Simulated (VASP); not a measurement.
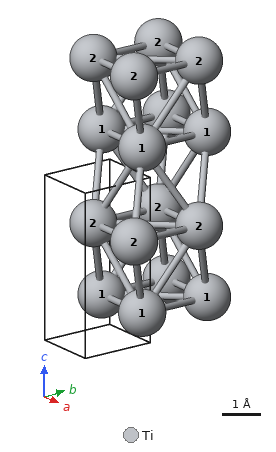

Solid Ti (set up in P6_3/mmc), before the relaxation. A ball-and-stick model of the cell of the calculation, repeated 2 × 2 × 2 with one cell outlined, seen slightly off an axis.

The run lets cell and atoms move.

All numbers below come from VASP, Kohn-Sham DFT of a periodic cell, PBE, VASP PAW PBE potentials, recommended.

Input
```
SYSTEM = Ti
PREC = Accurate ; ENCUT = 200
EDIFF = 1E-7 ; ISMEAR = 0
SIGMA = 0.1 ; LREAL = .FALSE.
LASPH = .TRUE. ; NELM = 100
ALGO = Fast ; ISIF = 3
LWAVE = .FALSE. ; LCHARG = .FALSE.
GGA = PE ; IBRION = 2
NSW = 80 ; EDIFFG = -0.002
```

Run as
```bash
cat potpaw_PBE.64/Ti_sv/POTCAR > POTCAR
mpirun -np 1 vasp_std > vasp.out
```

The structure:
```
Ti
1.0
     2.80285    0.00000    0.00000
    -1.40142    2.42734    0.00000
     0.00000    0.00000    4.42876
Ti
2
Direct
  0.33333 0.66667 0.25000
  0.66667 0.33333 0.75000
```

Q: Where does the relaxation end?

A: The energy falls by 0.313 eV per cell of the calculation in 10 geometry steps. All forces vanish by symmetry, so only the cell relaxes. The pressure goes from −35.76 to 0.00 GPa. No atom moves by more than 0.005 Å relative to the cell. The volume changes by −9.0 %, with a = b 2.803 → 2.716 Å (−3.1 %), c 4.429 → 4.291 Å (−3.1 %). Near-neighbour distances that change, for instance: Ti1–Ti1 2.803 → 2.716 Å, Ti1–Ti2 2.743 → 2.658 Å. The space group stays P6_3/mmc (No. 194). At step 1 the optimiser overshot: the energy rose above the start, and later steps came back. It ran on 1 thread of Intel(R) Xeon(R) Platinum 8259CL CPU @ 2.50GHz (Skylake/Cascade Lake), on a shared host.

History of the run:

```
step  E − E(0), meV/atom  pressure, GPa  volume, Å³/atom
   0                0.00         -35.76           15.065
   1             2630.80         214.97            8.858
   2             -102.79          -6.93           13.922
   3             -146.68           1.65           13.642
   4             -156.39           0.32           13.695
   5             -156.38          -0.45           13.721
   6             -156.38          -0.43           13.721
   7             -156.38          -0.44           13.721
   8             -156.39          -0.34           13.717
   9             -156.40          -0.05           13.707
  10             -156.40           0.00           13.706
```

After the run, drawn alike:

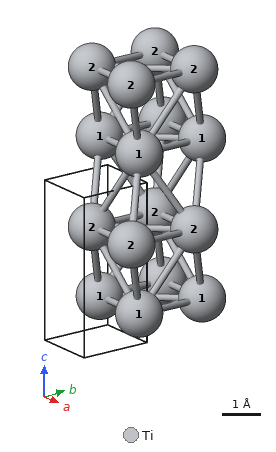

The PBE cell relaxation behind this (2 atoms in its input) took 13 min on one MPI rank of Intel Xeon Platinum 8259CL (Skylake/Cascade Lake). The machine was shared, so the time is rough.

Checking the settings:

There is a fault in the input of the VASP run above. ENCUT = 200 eV lies below the default cutoff (ENMAX) of the Ti_sv potential. An incomplete basis shows most in the stress, where it acts as a false pressure (Pulay stress), and so also in a relaxed cell. The usual choice for stresses is about 1.3 times the largest ENMAX.

The run was repeated with this line in the INCAR, all else as before:

```
ENCUT = 360
```

|  | first run | second run |
| --- | --- | --- |
| relaxed volume per atom (Å³) | 13.71 | 17.28 |
| relaxed length of the first cell vector (Å) | 2.716 | 2.932 |
| relaxed length of the third cell vector (Å) | 4.291 | 4.644 |

With the change the relaxed volume per atom grows by 3.57 Å³ (26 %). As far as this setting goes, the second run's values are the better ones. But the second run ends far from its input cell, whose plane waves it kept, so it should be relaxed again from there. The other settings and the input cell are as before, and weren't tested. The table's cell vectors are those of the input file, which needn't be the axes named or drawn above.

Both runs used VASP 6.6.1, the later one in a build with local bug fixes that don't change this comparison. The second took 12 min on one core of an Intel Xeon 6975P-C, on a shared host.
